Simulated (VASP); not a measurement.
**Potential calculation of AlInN2 (part 2 of 2)**

Continued. System: AlInN2 (interface cell, 16 atoms in the cell). Method: Kohn-Sham DFT of a periodic cell, LDA, VASP PAW LDA potentials, recommended, no spin polarisation (VASP 6.6.1); cutoff 220 eV, 3×2×1 k-mesh, Gaussian smearing of 0.05 eV. 

Parts of OUTCAR, continued:
```
 k-point     2 :       0.3333    0.0000    0.0000
  band No.  band energies     occupation
      1      -7.8336      2.00000
      2      -7.7838      2.00000
      3      -7.7233      2.00000
      4      -7.6384      2.00000
      5      -7.2025      2.00000
      6      -6.7620      2.00000
      7      -6.1900      2.00000
      8      -5.9190      2.00000
      9      -5.3004      2.00000
     10      -5.2015      2.00000
     11      -5.1702      2.00000
     12      -5.0754      2.00000
     13      -5.0576      2.00000
     14      -5.0152      2.00000
     15      -5.0132      2.00000
     16      -4.9464      2.00000
     17      -4.8884      2.00000
     18      -4.8600      2.00000
     19      -4.8061      2.00000
     20      -4.7959      2.00000
     21      -4.6853      2.00000
     22      -4.6386      2.00000
     23      -4.5602      2.00000
     24      -4.5339      2.00000
     25      -4.1503      2.00000
     26      -3.2229      2.00000
     27      -2.6047      2.00000
     28      -2.4185      2.00000
     29       1.8133      2.00000
     30       2.1816      2.00000
     31       2.1878      2.00000
     32       2.6363      2.00000
     33       2.7482      2.00000
     34       2.8234      2.00000
     35       3.2087      2.00000
     36       3.3474      2.00000
     37       3.3939      2.00000
     38       3.7539      2.00000
     39       4.3195      2.00000
     40       4.4869      2.00000
     41       4.8352      2.00000
     42       5.1419      2.00000
     43       5.3145      2.00000
     44       5.7151      2.00000
     45       5.7584      2.00000
     46       5.9257      2.00000
     47       6.4844      2.00000
     48       6.6969      2.00000
     49       7.1867      2.00000
     50       7.3007      2.00000
     51       7.4020      2.00000
     52       7.4847      2.00000
     53      11.9252      0.00000
     54      12.2290      0.00000
     55      12.9274      0.00000
     56      13.2285      0.00000
     57      13.8088      0.00000
     58      13.8464      0.00000
     59      14.3441      0.00000
     60      14.7978      0.00000
     61      14.8805      0.00000
     62      14.9608      0.00000
     63      15.5216      0.00000
     64      15.5307      0.00000

 k-point     3 :       0.0000    0.5000    0.0000
  band No.  band energies     occupation
      1      -7.8501      2.00000
      2      -7.8501      2.00000
      3      -7.7461      2.00000
      4      -7.7461      2.00000
      5      -7.3492      2.00000
      6      -7.3492      2.00000
      7      -6.2413      2.00000
      8      -6.2413      2.00000
      9      -5.3536      2.00000
     10      -5.3536      2.00000
     11      -5.3332      2.00000
     12      -5.3332      2.00000
     13      -5.1580      2.00000
     14      -5.1580      2.00000
     15      -5.0633      2.00000
     16      -5.0632      2.00000
     17      -4.8715      2.00000
     18      -4.8715      2.00000
     19      -4.8111      2.00000
     20      -4.8111      2.00000
     21      -4.6835      2.00000
     22      -4.6835      2.00000
     23      -4.5931      2.00000
     24      -4.5931      2.00000
     25      -4.3853      2.00000
     26      -4.3853      2.00000
     27      -3.4088      2.00000
     28      -3.4088      2.00000
     29       2.0772      2.00000
     30       2.0772      2.00000
     31       3.1378      2.00000
     32       3.1378      2.00000
     33       3.6946      2.00000
     34       3.6946      2.00000
     35       4.4006      2.00000
     36       4.4006      2.00000
     37       4.9337      2.00000
     38       4.9337      2.00000
     39       5.6577      2.00000
     40       5.6577      2.00000
     41       6.0388      2.00000
     42       6.0388      2.00000
     43       6.1278      2.00000
     44       6.1278      2.00000
     45       6.5003      2.00000
     46       6.5003      2.00000
     47       6.8042      2.00000
     48       6.8042      2.00000
     49       7.7611      2.00000
     50       7.7611      2.00000
     51       8.0791      2.00000
     52       8.0791      2.00000
     53      11.6429      0.00000
     54      11.6429      0.00000
     55      12.0737      0.00000
     56      12.0737      0.00000
     57      12.9619      0.00000
     58      12.9619      0.00000
     59      13.2734      0.00000
     60      13.2734      0.00000
     61      15.0332      0.00000
     62      15.0336      0.00000
     63      15.6816      0.00000
     64      15.7198      0.00000

 k-point     4 :       0.3333    0.5000    0.0000
  band No.  band energies     occupation
      1      -7.7496      2.00000
      2      -7.7496      2.00000
      3      -7.5595      2.00000
      4      -7.5595      2.00000
      5      -6.9632      2.00000
      6      -6.9632      2.00000
      7      -6.1313      2.00000
      8      -6.1313      2.00000
      9      -5.2678      2.00000
     10      -5.2678      2.00000
     11      -5.1928      2.00000
     12      -5.1928      2.00000
     13      -5.0680      2.00000
     14      -5.0680      2.00000
     15      -4.9827      2.00000
     16      -4.9827      2.00000
     17      -4.8599      2.00000
     18      -4.8599      2.00000
     19      -4.7920      2.00000
     20      -4.7920      2.00000
     21      -4.6874      2.00000
     22      -4.6874      2.00000
     23      -4.5235      2.00000
     24      -4.5235      2.00000
     25      -3.6942      2.00000
     26      -3.6942      2.00000
     27      -2.9680      2.00000
     28      -2.9680      2.00000
     29       1.9201      2.00000
     30       1.9201      2.00000
     31       2.0590      2.00000
     32       2.0590      2.00000
     33       2.5585      2.00000
     34       2.5585      2.00000
     35       3.3718      2.00000
     36       3.3718      2.00000
     37       3.8900      2.00000
     38       3.8900      2.00000
     39       5.2637      2.00000
     40       5.2637      2.00000
     41       5.4994      2.00000
     42       5.4994      2.00000
     43       6.1600      2.00000
     44       6.1600      2.00000
     45       6.2325      2.00000
     46       6.2325      2.00000
     47       6.6111      2.00000
     48       6.6111      2.00000
     49       6.8486      2.00000
     50       6.8486      2.00000
     51       7.0482      2.00000
     52       7.0482      2.00000
     53      12.0810      0.00000
     54      12.0810      0.00000
     55      12.2283      0.00000
     56      12.2283      0.00000
     57      13.3045      0.00000
     58      13.3045      0.00000
     59      14.1015      0.00000
     60      14.1015      0.00000
     61      14.5995      0.00000
     62      14.5995      0.00000
     63      15.8437      0.00000
     64      16.0653      0.00000

------------------------ aborting loop because EDIFF is reached ----------------------------------------

  FORCE on cell =-STRESS in cart. coord.  units (eV):
  Direction    XX          YY          ZZ          XY          YZ          ZX
  --------------------------------------------------------------------------------------
  -------------------------------------------------------------------------------------
  Total      -50.1727145    -65.7530049    -33.5685335      0.0000000      0.0000000      0.0000000
  in kB     -441.8786029   -579.0965515   -295.6430968      0.0000000      0.0000000      0.0000000
  external PRESSURE =    -438.8727504 kB  Pullay stress =       0.0000000 kB

 VOLUME and BASIS-vectors are now :
 -----------------------------------------------------------------------------
  energy-cutoff  :      220.00
  volume of cell :      181.92
      direct lattice vectors                 reciprocal lattice vectors
     3.332299987  0.000000000  0.000000000     0.300093030  0.000000000  0.000000000
     0.000000000  5.398325980  0.000000000     0.000000000  0.185242611  0.000000000
     0.000000000  0.000000000 10.112813802     0.000000000  0.000000000  0.098884447

 POSITION                                       TOTAL-FORCE (eV/Angst)
 -----------------------------------------------------------------------------------
      0.00000      0.12275      1.41246         0.000000     -0.020106     -0.046662
      1.66615      0.07859      3.60953         0.000000     -0.004934     -0.148910
      1.66615      2.77776      0.73520         0.000000     -0.004934      0.148910
      0.00000      2.82192      2.93227         0.000000     -0.020106      0.046662
      0.00000      3.58545      1.24248         0.000000      0.077096     -0.112474
      1.66615      3.54536      3.45800         0.000000      0.021477      0.344201
      1.66615      0.84619      0.88673         0.000000      0.021477     -0.344201
      0.00000      0.88629      3.10225         0.000000      0.077096      0.112474
      0.00000      3.19777      6.28056         0.000000     -0.099418      0.113420
      1.66615      3.21231      9.11820         0.000000     -0.117878     -0.313038
      1.66615      0.51315      5.33934         0.000000     -0.117878      0.313038
      0.00000      0.49860      8.17699         0.000000     -0.099418     -0.113420
      0.00000      5.23310      6.25195         0.000000      0.051006      0.115286
      1.66615      5.25236      9.12685         0.000000      0.092757      0.182115
      1.66615      2.55320      5.33070         0.000000      0.092757     -0.182115
      0.00000      2.53393      8.20560         0.000000      0.051006     -0.115286
 -----------------------------------------------------------------------------------
    total drift:                                0.000000     -0.004055     -0.000032

  FREE ENERGIE OF THE ION-ELECTRON SYSTEM (eV)
  ---------------------------------------------------
  free  energy   TOTEN  =      -109.0988191320 eV

  energy  without entropy=     -109.0988191320  energy(sigma->0) =     -109.09881913
```

CONTCAR:
```
AlInN2
   1.00000000000000
     3.3322999874999999    0.0000000000000000    0.0000000000000000
     0.0000000000000000    5.3983259798000001    0.0000000000000000
     0.0000000000000000    0.0000000000000000   10.1128138019999998
  Al              N               In
     4     8     4
Direct
     0.0000000000000000    0.0227392181255723    0.1396706706369386
     0.5000000000000000    0.0145590337882382    0.3569263495710899
     0.5000000000000000    0.5145590337882382    0.0727002137289077
     0.0000000000000000    0.5227392181255723    0.2899558925630643
     0.0000000000000000    0.6641784770433219    0.1228618940790938
     0.5000000000000000    0.6567509496765425    0.3419426274898214
     0.5000000000000000    0.1567509496765425    0.0876839358101762
     0.0000000000000000    0.1641784770433219    0.3067646691209092
     0.0000000000000000    0.5923624140445725    0.6210493415076854
     0.5000000000000000    0.5950567702650602    0.9016486175589833
     0.5000000000000000    0.0950567702650602    0.5279779456410125
     0.0000000000000000    0.0923624140445725    0.8085772217923122
     0.0000000000000000    0.9693925910466135    0.6182203105911128
     0.5000000000000000    0.9729605460100856    0.9025034929402764
     0.5000000000000000    0.4729605460100856    0.5271230702597194
     0.0000000000000000    0.4693925910466135    0.8114062527088848

  0.00000000E+00  0.00000000E+00  0.00000000E+00
  0.00000000E+00  0.00000000E+00  0.00000000E+00
  0.00000000E+00  0.00000000E+00  0.00000000E+00
  0.00000000E+00  0.00000000E+00  0.00000000E+00
  0.00000000E+00  0.00000000E+00  0.00000000E+00
  0.00000000E+00  0.00000000E+00  0.00000000E+00
  0.00000000E+00  0.00000000E+00  0.00000000E+00
  0.00000000E+00  0.00000000E+00  0.00000000E+00
  0.00000000E+00  0.00000000E+00  0.00000000E+00
  0.00000000E+00  0.00000000E+00  0.00000000E+00
  0.00000000E+00  0.00000000E+00  0.00000000E+00
  0.00000000E+00  0.00000000E+00  0.00000000E+00
  0.00000000E+00  0.00000000E+00  0.00000000E+00
  0.00000000E+00  0.00000000E+00  0.00000000E+00
  0.00000000E+00  0.00000000E+00  0.00000000E+00
  0.00000000E+00  0.00000000E+00  0.00000000E+00
```

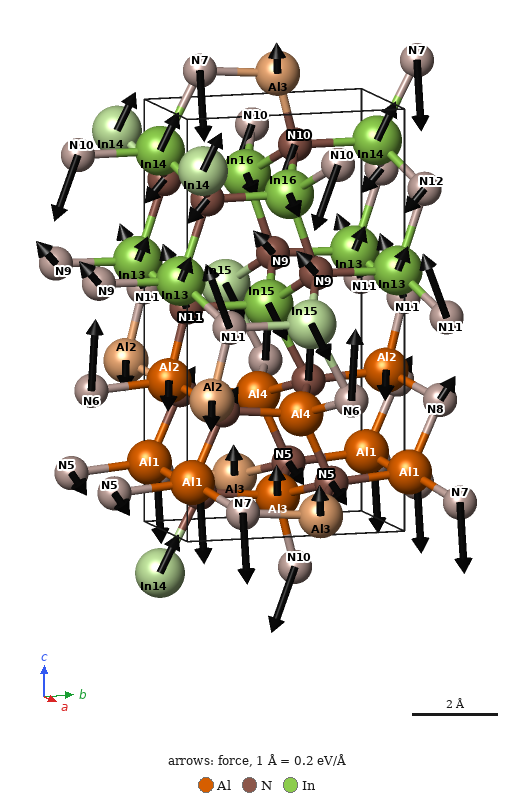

Figure 1. Forces on the atoms as black arrows (ball-and-stick view of the cell of the calculation, seen slightly off an axis; neighbours outside the cell are drawn fainter; atoms are numbered from 1 in the order of the input). The largest act on N6, N7 (0.34 eV/Å); N10, N11 (0.33 eV/Å); In14, In15 (0.20 eV/Å); N9, N12 (0.15 eV/Å), among others. 

The run was set up as follows.

INCAR:
```
SYSTEM = AlInN2
ALGO = Fast
EDIFF = 1E-6
ENCUT = 220
GGA = CA
ISIF = 2
ISMEAR = 0
KPAR = 2
LASPH = .TRUE.
LCHARG = .TRUE.
LREAL = .FALSE.
LVHAR = .TRUE.
LWAVE = .FALSE.
NELM = 80
PREC = Accurate
SIGMA = 0.05
```

KPOINTS:
```
k-points
0
G
  3 2 1
  0 0 0
```

POSCAR:
```
AlInN2                                  
1.0
    3.3322999875      0.0000000000      0.0000000000
    0.0000000000      5.3983259798      0.0000000000
    0.0000000000      0.0000000000     10.1128138020
  Al              N               In            
     4     8     4
Direct
     0.0000000000000000    0.0227392181255715    0.1396706706369416
     0.5000000000000000    0.0145590337882361    0.3569263495710908
     0.5000000000000000    0.5145590337882358    0.0727002137289069
     0.0000000000000000    0.5227392181255717    0.2899558925630612
     0.0000000000000000    0.6641784770433192    0.1228618940790919
     0.5000000000000000    0.6567509496765450    0.3419426274898231
     0.5000000000000000    0.1567509496765447    0.0876839358101745
     0.0000000000000000    0.1641784770433193    0.3067646691209108
     0.0000000000000000    0.5923624140445699    0.6210493415076876
     0.5000000000000000    0.5950567702650574    0.9016486175589830
     0.5000000000000000    0.0950567702650572    0.5279779456410129
     0.0000000000000000    0.0923624140445697    0.8085772217923100
     0.0000000000000000    0.9693925910466132    0.6182203105911154
     0.5000000000000000    0.9729605460100880    0.9025034929402740
     0.5000000000000000    0.4729605460100876    0.5271230702597218
     0.0000000000000000    0.4693925910466130    0.8114062527088822
```

Launch command:
```bash
cat potpaw_LDA.64/Al/POTCAR potpaw_LDA.64/N/POTCAR potpaw_LDA.64/In_d/POTCAR > POTCAR
mpirun -np 8 vasp_std > vasp.out
```

Summary:

| quantity | value |
| --- | --- |
| outcome | converged |
| electrons treated | 104 |
| free energy | −109.0988 eV |
| gap on the k-point mesh | 0.80 eV |
| largest force (length of the vector) | 0.345 eV/Å |
| hardware | 8 threads of AMD EPYC (Zen 3), 1656 GiB of memory available, shared host |
| wall time | 5.9 s (CPU time 40 s) |
| peak memory | 0.1 GiB |

Remarks:

The mesh needn't hold the band edges, so the true gap of this method can differ. The k-point mesh may be coarse for a cell of this size, so the results may not be converged.

Follow-up:

A setting needs another look in the VASP run above. ENCUT = 220 eV lies below the default cutoff (ENMAX) of the N potential. An incomplete basis shows most in the stress, where it acts as a false pressure (Pulay stress), and so also in a relaxed cell. The usual choice for stresses is about 1.3 times the largest ENMAX.

So the calculation was run again with this line in the INCAR, all else as before:

```
ENCUT = 520
```

|  | first run | second run |
| --- | --- | --- |
| pressure (GPa) | -43.89 | 19.10 |
| gap on the k mesh (eV) | 0.80 | 1.35 |
| largest force on an atom (eV/Å) | 0.345 | 0.178 |

With the change the pressure rises by 62.99 GPa and the gap rises by 0.55 eV. As far as this setting goes, the second run's values are the better ones. The other settings and the input cell are as before, and weren't tested.

Both runs used VASP 6.6.1, the later one in a build with local bug fixes that don't change this comparison. The second took 50 s on one core of an Intel Xeon 6975P-C, on a shared host.
